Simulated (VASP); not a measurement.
# Run report: Be₃ZnTe₄, geometry relaxation (part 1 of 4)

System: Be₃ZnTe₄ (P1, 8 atoms in the cell).
Method: Kohn-Sham DFT of a periodic cell, PBE, VASP PAW PBE potentials, recommended, no spin polarisation (VASP 6.6.1).

The structure was built on a prototype by a generator; it need not be a known phase.

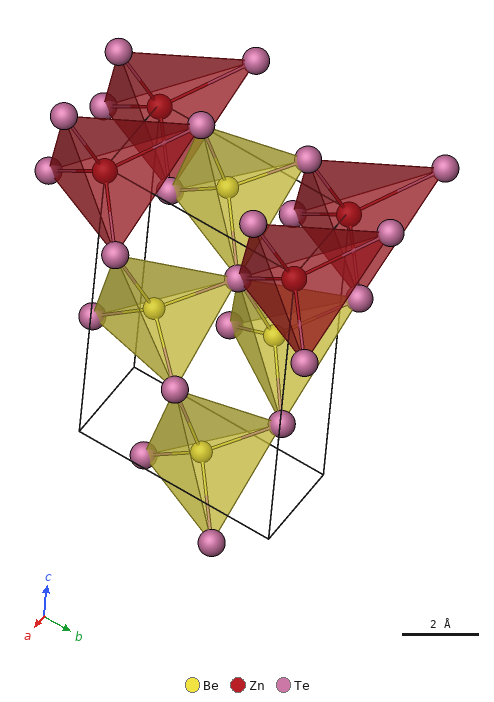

Figure 1. The starting structure (polyhedral view of the cell of the calculation, set on other vectors, seen slightly off an axis; polyhedra are completed across the faces of the cell).

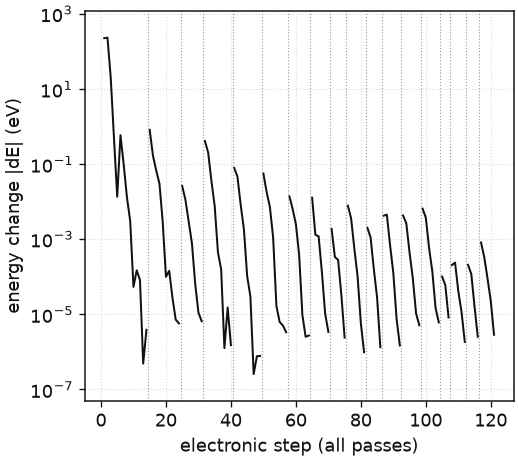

Figure 2. Convergence of the self-consistent field: energy change |dE| against the electronic step. Each stretch between dotted lines is the SCF of one geometry step of a relaxation. The 18 ionic steps take 3 to 14 electronic steps each. The density is held fixed in the first few steps, and dE rises again when its update begins.

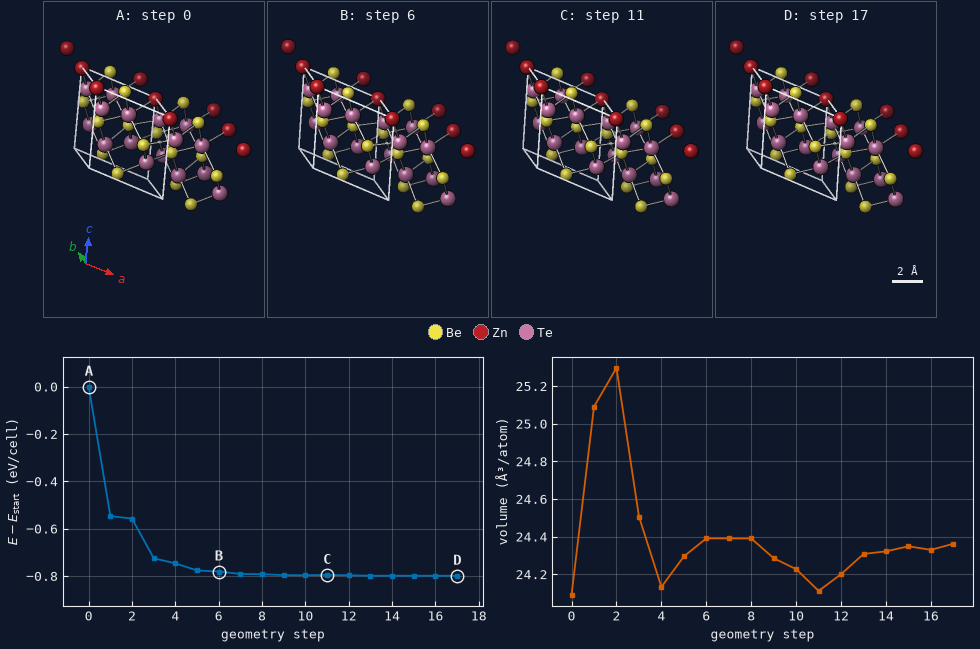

Figure 3. Frames of the relaxation (ball-and-stick view of the reduced cell, repeated 2 × 2 × 1, seen slightly off an axis) above the curves, on which the letters mark them (steps are counted from 0).

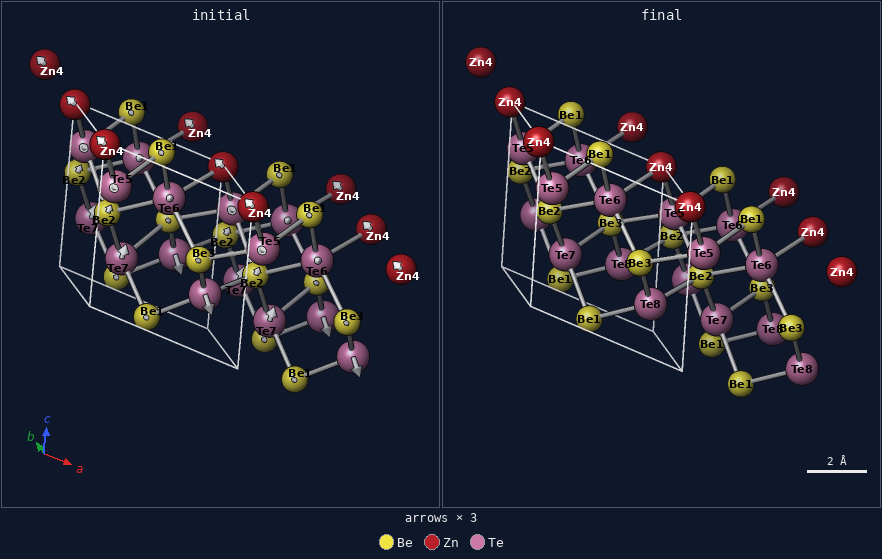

Figure 4. Before (left) and after (right) the relaxation, at one scale (ball-and-stick view of the reduced cell, repeated 2 × 2 × 1, seen slightly off an axis). The white arrows give the displacements (without the part carried along by the change of the cell), magnified 3 times. The atom that moves furthest relative to the cell is Te8 (0.26 Å). By element the largest moves are Te 0.26 Å, Zn 0.15 Å, Be 0.11 Å. Cell: a 5.646 → 5.803 Å (+2.8 %), b 5.820 → 5.802 Å (−0.3 %), c 7.097 → 7.098 Å (0.0 %), β 112.5° → 114.2°, γ 90.7° → 90.0°. Volume +1.1 %. Among the contacts that change: Zn4–Te8 2.966 → 2.642 Å, Zn4–Te5 2.384 → 2.643 Å, Be3–Te8 2.327 → 2.476 Å, Zn4–Te7 2.510 → 2.642 Å. Among the angles that change: Te6–Be3–Te8 99.6° → 108.0°, Be1–Te8–Be3 120.6° → 112.7°, Be2–Te8–Zn4 98.0° → 105.9°. The space group (tolerance 0.01 Å) goes from P1 (No. 1) to C2 (No. 5). Over 17 geometry steps the energy falls by 0.799 eV per cell of the calculation. Largest force component: 1.8 eV/Å at the start, 0.018 eV/Å at the end. (Atoms are counted from 1 in the order of the input.)

The input and output of the run follow.

**INCAR**
```
PREC     = Normal         # precision mode
ENCUT    = 520            # plane-wave cutoff, eV
EDIFF    = 1E-5           # SCF threshold, eV
ISMEAR   = 0              # smearing method
SIGMA    = 0.05           # smearing width, eV
LREAL    = Auto         
LASPH    = T              # aspherical terms in the spheres
NELM     = 80             # most SCF steps
ALGO     = Fast           # electronic algorithm
ISIF     = 3              # what is computed and relaxed
LWAVE    = F              # write WAVECAR
LCHARG   = F              # write CHGCAR
GGA      = PE             # functional
IBRION   = 2              # ionic algorithm
NSW      = 110            # ionic steps
EDIFFG   = -0.03          # ionic threshold
ISYM     = 0            
KPAR     = 2
```

**KPOINTS**
```
Automatic mesh
0
Gamma
  4 4 4
```

**POSCAR**
```
Be3ZnTe4
1.0
   -2.8032110700      2.9161544800      5.8422721900
    2.8766012400     -2.9380725800      5.8900611000
    2.7690213300      2.9038828500     -5.8532622300
Be Zn Te
3 1 4
Direct
    0.4970237100      0.4869782800      0.9840399600
    0.7398251500      0.2243931200      0.4895864400
    0.2493499900      0.7386415400      0.4853354000
    0.9992478300      0.0040484300      0.0184014700
    0.1217033700      0.1227409600      0.4986773500
    0.6176921400      0.5889435500      0.4766529800
    0.8551914400      0.3672097900      0.9999979800
    0.4172875700      0.8354712300      0.9647479700
```

Launch command:
```bash
cat potpaw_PBE.64/Be/POTCAR potpaw_PBE.64/Zn/POTCAR potpaw_PBE.64/Te/POTCAR > POTCAR
mpirun -np 2 vasp_std > vasp.out
```

**OSZICAR**
```
N       E                     dE             d eps       ncg     rms          rms(c)
DAV:   1     0.226565943903E+03    0.22657E+03   -0.16791E+04  1872   0.143E+03
DAV:   2    -0.704171415469E+01   -0.23361E+03   -0.22780E+03  2206   0.274E+02
DAV:   3    -0.273316513688E+02   -0.20290E+02   -0.20198E+02  2292   0.874E+01
DAV:   4    -0.278270422736E+02   -0.49539E+00   -0.49491E+00  2480   0.134E+01
DAV:   5    -0.278405530015E+02   -0.13511E-01   -0.13510E-01  2682   0.209E+00    0.885E+00
RMM:   6    -0.272521843445E+02    0.58837E+00   -0.17645E+00  1872   0.824E+00    0.595E+00
RMM:   7    -0.271555943784E+02    0.96590E-01   -0.80147E-01  1872   0.536E+00    0.196E+00
RMM:   8    -0.271684750062E+02   -0.12881E-01   -0.17891E-01  1984   0.255E+00    0.765E-01
RMM:   9    -0.271654569189E+02    0.30181E-02   -0.46973E-02  1873   0.154E+00    0.304E-01
RMM:  10    -0.271654031717E+02    0.53747E-04   -0.77704E-03  2036   0.742E-01    0.139E-01
RMM:  11    -0.271655515973E+02   -0.14843E-03   -0.16187E-03  1952   0.199E-01    0.944E-02
RMM:  12    -0.271656334447E+02   -0.81847E-04   -0.33514E-04  1878   0.111E-01    0.311E-02
RMM:  13    -0.271656329603E+02    0.48439E-06   -0.11363E-04  1843   0.591E-02    0.247E-02
RMM:  14    -0.271656368262E+02   -0.38659E-05   -0.33423E-05  1331   0.316E-02
   1 F= -.27165637E+02 E0= -.27165637E+02  d E =-.271656E+02
       N       E                     dE             d eps       ncg     rms          rms(c)
DAV:   1    -0.279801666533E+02   -0.81453E+00   -0.88202E+01  2028   0.665E+01    0.612E+00
RMM:   2    -0.278124727240E+02    0.16769E+00   -0.35292E+00  1872   0.165E+01    0.261E+00
RMM:   3    -0.277448004762E+02    0.67672E-01   -0.31582E-01  1874   0.346E+00    0.157E+00
RMM:   4    -0.277144731345E+02    0.30327E-01   -0.12060E-01  1896   0.227E+00    0.851E-01
RMM:   5    -0.277115563410E+02    0.29168E-02   -0.30372E-02  1937   0.141E+00    0.340E-01
RMM:   6    -0.277114567696E+02    0.99571E-04   -0.67052E-03  1965   0.566E-01    0.102E-01
RMM:   7    -0.277116006953E+02   -0.14393E-03   -0.17978E-03  2079   0.299E-01    0.844E-02
RMM:   8    -0.277116284343E+02   -0.27739E-04   -0.41232E-04  1917   0.151E-01    0.418E-02
RMM:   9    -0.277116356747E+02   -0.72403E-05   -0.16525E-04  1765   0.828E-02    0.411E-02
RMM:  10    -0.277116414029E+02   -0.57283E-05   -0.56981E-05  1537   0.449E-02
   2 F= -.27711641E+02 E0= -.27711641E+02  d E =-.546005E+00
       N       E                     dE             d eps       ncg     rms          rms(c)
DAV:   1    -0.277378003311E+02   -0.26165E-01   -0.33795E+00  2376   0.112E+01    0.115E+00
RMM:   2    -0.277266454790E+02    0.11155E-01   -0.11875E-01  1872   0.283E+00    0.464E-01
RMM:   3    -0.277237040822E+02    0.29414E-02   -0.15033E-02  1875   0.754E-01    0.225E-01
RMM:   4    -0.277229235104E+02    0.78057E-03   -0.55316E-03  1915   0.462E-01    0.144E-01
RMM:   5    -0.277228583062E+02    0.65204E-04   -0.11598E-03  1923   0.294E-01    0.727E-02
RMM:   6    -0.277228471988E+02    0.11107E-04   -0.32236E-04  1892   0.121E-01    0.134E-02
RMM:   7    -0.277228537272E+02   -0.65285E-05   -0.95315E-05  1863   0.650E-02
   3 F= -.27722854E+02 E0= -.27722854E+02  d E =-.557217E+00
       N       E                     dE             d eps       ncg     rms          rms(c)
DAV:   1    -0.281364858062E+02   -0.41364E+00   -0.16765E+01  1978   0.276E+01    0.408E+00
RMM:   2    -0.279339648446E+02    0.20252E+00   -0.14460E+00  1872   0.913E+00    0.153E+00
RMM:   3    -0.278983894442E+02    0.35575E-01   -0.18330E-01  1872   0.310E+00    0.765E-01
RMM:   4    -0.278906448584E+02    0.77446E-02   -0.68492E-02  1904   0.151E+00    0.488E-01
RMM:   5    -0.278901919717E+02    0.45289E-03   -0.12034E-02  1900   0.969E-01    0.313E-01
RMM:   6    -0.278900357163E+02    0.15626E-03   -0.38671E-03  1881   0.416E-01    0.512E-02
RMM:   7    -0.278900344620E+02    0.12544E-05   -0.12944E-03  1935   0.251E-01    0.746E-02
RMM:   8    -0.278900496564E+02   -0.15194E-04   -0.44755E-04  2059   0.145E-01    0.231E-02
RMM:   9    -0.278900481495E+02    0.15069E-05   -0.84244E-05  1720   0.721E-02
   4 F= -.27890048E+02 E0= -.27890048E+02  d E =-.167194E+00
       N       E                     dE             d eps       ncg     rms          rms(c)
DAV:   1    -0.279692843156E+02   -0.79235E-01   -0.39046E+00  2206   0.139E+01    0.195E+00
RMM:   2    -0.279221833789E+02    0.47101E-01   -0.32248E-01  1872   0.451E+00    0.754E-01
RMM:   3    -0.279138267050E+02    0.83567E-02   -0.40061E-02  1873   0.136E+00    0.360E-01
RMM:   4    -0.279119947763E+02    0.18319E-02   -0.15837E-02  1913   0.737E-01    0.235E-01
RMM:   5    -0.279118901002E+02    0.10468E-03   -0.28950E-03  1896   0.483E-01    0.144E-01
RMM:   6    -0.279118603656E+02    0.29735E-04   -0.89858E-04  1881   0.199E-01    0.235E-02
RMM:   7    -0.279118601089E+02    0.25676E-06   -0.30053E-04  1936   0.118E-01    0.384E-02
RMM:   8    -0.279118608738E+02   -0.76494E-06   -0.10225E-04  1875   0.718E-02    0.907E-03
RMM:   9    -0.279118616530E+02   -0.77917E-06   -0.21477E-05  1270   0.376E-02
   5 F= -.27911862E+02 E0= -.27911862E+02  d E =-.189008E+00
       N       E                     dE             d eps       ncg     rms          rms(c)
DAV:   1    -0.279679308773E+02   -0.56070E-01   -0.18893E+00  1996   0.867E+00    0.130E+00
RMM:   2    -0.279499937410E+02    0.17937E-01   -0.10037E-01  1872   0.255E+00    0.575E-01
RMM:   3    -0.279427900814E+02    0.72037E-02   -0.18758E-02  1872   0.845E-01    0.254E-01
RMM:   4    -0.279416845600E+02    0.11055E-02   -0.70245E-03  1876   0.510E-01    0.155E-01
RMM:   5    -0.279416678592E+02    0.16701E-04   -0.13492E-03  1899   0.319E-01    0.820E-02
RMM:   6    -0.279416741276E+02   -0.62684E-05   -0.39288E-04  1911   0.133E-01    0.142E-02
RMM:   7    -0.279416791592E+02   -0.50316E-05   -0.11312E-04  1919   0.683E-02    0.271E-02
RMM:   8    -0.279416824863E+02   -0.33272E-05   -0.30895E-05  1281   0.422E-02
   6 F= -.27941682E+02 E0= -.27941682E+02  d E =-.298208E-01
       N       E                     dE             d eps       ncg     rms          rms(c)
DAV:   1    -0.279555817078E+02   -0.13903E-01   -0.67361E-01  2244   0.514E+00    0.776E-01
RMM:   2    -0.279491913004E+02    0.63904E-02   -0.35653E-02  1872   0.151E+00    0.337E-01
RMM:   3    -0.279466581948E+02    0.25331E-02   -0.68462E-03  1872   0.512E-01    0.152E-01
RMM:   4    -0.279462721566E+02    0.38604E-03   -0.25533E-03  1883   0.309E-01    0.968E-02
RMM:   5    -0.279462625422E+02    0.96144E-05   -0.50371E-04  1901   0.194E-01    0.497E-02
RMM:   6    -0.279462650566E+02   -0.25144E-05   -0.15013E-04  1897   0.820E-02    0.851E-03
RMM:   7    -0.279462677836E+02   -0.27270E-05   -0.42933E-05  1404   0.420E-02
   7 F= -.27946268E+02 E0= -.27946268E+02  d E =-.344061E-01
       N       E                     dE             d eps       ncg     rms          rms(c)
DAV:   1    -0.279589999781E+02   -0.12735E-01   -0.53838E-01  1942   0.399E+00    0.579E-01
RMM:   2    -0.279576879947E+02    0.13120E-02   -0.18135E-02  1872   0.876E-01    0.236E-01
RMM:   3    -0.279564993810E+02    0.11886E-02   -0.32993E-03  1872   0.346E-01    0.991E-02
RMM:   4    -0.279563628949E+02    0.13649E-03   -0.93358E-04  1876   0.178E-01    0.599E-02
RMM:   5    -0.279563735111E+02   -0.10616E-04   -0.17482E-04  1934   0.976E-02    0.396E-02
RMM:   6    -0.279563769028E+02   -0.33917E-05   -0.41828E-05  1397   0.446E-02
   8 F= -.27956377E+02 E0= -.27956377E+02  d E =-.101091E-01
       N       E                     dE             d eps       ncg     rms          rms(c)
DAV:   1    -0.279582497164E+02   -0.18762E-02   -0.12893E-01  2316   0.195E+00    0.281E-01
RMM:   2    -0.279579123290E+02    0.33739E-03   -0.41954E-03  1872   0.417E-01    0.113E-01
RMM:   3    -0.279576319282E+02    0.28040E-03   -0.78341E-04  1872   0.167E-01    0.501E-02
RMM:   4    -0.279575991806E+02    0.32748E-04   -0.23283E-04  1878   0.939E-02    0.318E-02
RMM:   5    -0.279576015739E+02   -0.23933E-05   -0.48981E-05  1542   0.520E-02
   9 F= -.27957602E+02 E0= -.27957602E+02  d E =-.113338E-01
       N       E                     dE             d eps       ncg     rms          rms(c)
DAV:   1    -0.279654262741E+02   -0.78271E-02   -0.38768E-01  1986   0.432E+00    0.507E-01
RMM:   2    -0.279618019927E+02    0.36243E-02   -0.21113E-02  1872   0.119E+00    0.199E-01
RMM:   3    -0.279612469051E+02    0.55509E-03   -0.27392E-03  1873   0.325E-01    0.913E-02
RMM:   4    -0.279611449615E+02    0.10194E-03   -0.10826E-03  1919   0.194E-01    0.599E-02
RMM:   5    -0.279611391856E+02    0.57759E-05   -0.19380E-04  1884   0.129E-01    0.382E-02
RMM:   6    -0.279611382082E+02    0.97740E-06   -0.61560E-05  1632   0.511E-02
  10 F= -.27961138E+02 E0= -.27961138E+02  d E =-.353663E-02
       N       E                     dE             d eps       ncg     rms          rms(c)
DAV:   1    -0.279631702391E+02   -0.20311E-02   -0.11896E-01  2240   0.244E+00    0.278E-01
RMM:   2    -0.279620558601E+02    0.11144E-02   -0.66345E-03  1872   0.673E-01    0.106E-01
RMM:   3    -0.279618970317E+02    0.15883E-03   -0.86278E-04  1874   0.180E-01    0.510E-02
RMM:   4    -0.279618689359E+02    0.28096E-04   -0.33713E-04  1944   0.108E-01    0.357E-02
RMM:   5    -0.279618676029E+02    0.13330E-05   -0.62965E-05  1565   0.737E-02
  11 F= -.27961868E+02 E0= -.27961868E+02  d E =-.426603E-02
       N       E                     dE             d eps       ncg     rms          rms(c)
DAV:   1    -0.279660960085E+02   -0.42271E-02   -0.47352E-01  1938   0.477E+00    0.564E-01
RMM:   2    -0.279615911034E+02    0.45049E-02   -0.26076E-02  1872   0.133E+00    0.220E-01
RMM:   3    -0.279609025738E+02    0.68853E-03   -0.34299E-03  1873   0.364E-01    0.102E-01
RMM:   4    -0.279607775187E+02    0.12506E-03   -0.13540E-03  1926   0.217E-01    0.684E-02
RMM:   5    -0.279607699177E+02    0.76010E-05   -0.24342E-04  1879   0.145E-01    0.436E-02
RMM:   6    -0.279607684367E+02    0.14810E-05   -0.78112E-05  1838   0.578E-02
  12 F= -.27960768E+02 E0= -.27960768E+02  d E =-.316686E-02
       N       E                     dE             d eps       ncg     rms          rms(c)
DAV:   1    -0.279650662504E+02   -0.42963E-02   -0.28514E-01  1912   0.377E+00    0.437E-01
RMM:   2    -0.279624518938E+02    0.26144E-02   -0.14899E-02  1872   0.103E+00    0.176E-01
RMM:   3    -0.279620184015E+02    0.43349E-03   -0.19114E-03  1873   0.260E-01    0.784E-02
RMM:   4    -0.279619277236E+02    0.90678E-04   -0.75223E-04  1914   0.162E-01    0.490E-02
RMM:   5    -0.279619171926E+02    0.10531E-04   -0.13353E-04  1866   0.108E-01    0.304E-02
RMM:   6    -0.279619120756E+02    0.51170E-05   -0.42065E-05  1360   0.424E-02
  13 F= -.27961912E+02 E0= -.27961912E+02  d E =-.431050E-02
       N       E                     dE             d eps       ncg     rms          rms(c)
DAV:   1    -0.279684509267E+02   -0.65337E-02   -0.48285E-01  1964   0.479E+00    0.519E-01
RMM:   2    -0.279646993361E+02    0.37516E-02   -0.23584E-02  1872   0.129E+00    0.212E-01
RMM:   3    -0.279641153589E+02    0.58398E-03   -0.28678E-03  1873   0.325E-01    0.984E-02
RMM:   4    -0.279639763246E+02    0.13903E-03   -0.11428E-03  1922   0.201E-01    0.631E-02
RMM:   5    -0.279639615041E+02    0.14820E-04   -0.21153E-04  1883   0.134E-01    0.372E-02
```

(Continued in part 2 of 4.)

The PBE cell relaxation behind this (8 atoms in its input) needed 4.4 min (wall time) on 2 MPI ranks of Intel Xeon 6975P-C (Granite Rapids). The host was shared with other jobs.

A closer look at the VASP input:

The output of the VASP run above holds a warning:

```
You have a (more or less) 'small supercell' and for smaller cells
it is recommended to use the reciprocal-space projection scheme!
The real-space optimization is not efficient for small cells and it
is also less accurate ...
Therefore, set LREAL=.FALSE. in the INCAR file.
```

LREAL = Auto evaluates the projectors on a real-space grid. That approximation is meant to save time in large cells, and LREAL = .FALSE. avoids its error.

So the calculation was run again with this line in the INCAR, and nothing else changed:

```
LREAL = .FALSE.
```

The warning no longer appears.

|  | first run | second run |
| --- | --- | --- |
| relaxed length of the third cell vector (Å) | 7.098 | 7.093 |

Here the values hardly move, which could only be known by checking. The table's cell vectors are those of the input file, which needn't be the axes named or drawn above.

Both runs used VASP 6.6.1, the later one in a build with local bug fixes. The second took 9.5 min on one core of an Intel Xeon 6975P-C, on a shared host.
